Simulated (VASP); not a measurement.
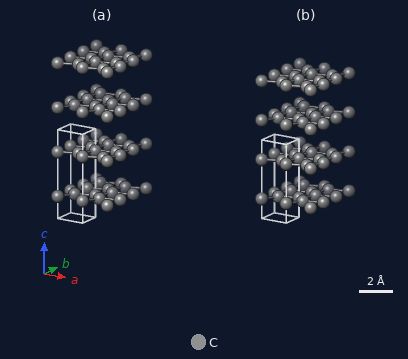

The structure of solid C (set up in P6_3/mmc) before (left) and after (right) a relaxation, at one scale.

A ball-and-stick model of the cell of the calculation, repeated 2 × 3 × 2 with one cell outlined, seen slightly off an axis.

The run lets cell and atoms move.

Theory: VASP 6.6.1, Kohn-Sham DFT of a periodic cell, PBE with D3(BJ), VASP PAW PBE potentials, recommended.

Input file:
```
SYSTEM = C
PREC = Accurate ; ENCUT = 200
EDIFF = 1E-7 ; ISMEAR = 0
SIGMA = 0.02 ; LREAL = .False.
LASPH = .True. ; NELM = 100
ALGO = Normal ; ISIF = 3
LWAVE = .False. ; LCHARG = .False.
GGA = PE ; IVDW = 12
IBRION = 2 ; NSW = 80
EDIFFG = -0.002 ; KPAR = 4
```

Run as
```bash
cat potpaw_PBE.64/C/POTCAR > POTCAR
mpirun -np 4 vasp_std > vasp.out
```

Question: Summarise the run.

Answer: After 10 geometry steps the energy has fallen by 0.762 eV per cell of the calculation. All forces vanish by symmetry, so only the cell relaxes. The pressure goes from −39.23 to 0.02 GPa. The atoms keep their places relative to the cell (all moves are under 0.005 Å). Cell: a = b 2.372 → 2.341 Å (−1.3 %), c 5.552 → 4.914 Å (−11.5 %). Volume −13.8 %. Near-neighbour distances that change, for instance: C–C 1.369 → 1.352 Å. The space group stays P6_3/mmc (No. 194). The volume changes by over a tenth within one run on a fixed set of plane waves, so the end point should be relaxed again from the new cell.

Timing: the PBE+D3(BJ) cell relaxation behind this (4 atoms in its input) took 17 s of wall time on 4 MPI ranks of Intel Xeon Platinum 8375C (Ice Lake). The host was shared, so the time is rough.

Follow-up:

A setting needs another look in the VASP run above. ENCUT = 200 eV lies below the default cutoff (ENMAX) of the C potential. An incomplete basis shows most in the stress, where it acts as a false pressure (Pulay stress), and so also in a relaxed cell. The usual choice for stresses is about 1.3 times the largest ENMAX.

So the calculation was run again with this line in the INCAR, all else as before:

```
ENCUT = 520
```

|  | first run | second run |
| --- | --- | --- |
| relaxed volume per atom (Å³) | 5.83 | 8.48 |
| relaxed length of the first cell vector (Å) | 2.341 | 2.465 |
| relaxed length of the third cell vector (Å) | 4.914 | 6.446 |

With the change the relaxed volume per atom grows by 2.65 Å³ (45 %). As far as this setting goes, the second run's values are the better ones. But the second run ends far from its input cell, whose plane waves it kept, so it should be relaxed again from there. The other settings and the input cell are as before, and weren't tested.

Both runs used VASP 6.6.1, the later one in a build with local bug fixes that don't change this comparison. The second took 135 s on one core of an Intel Xeon Platinum 8375C, on a shared host.
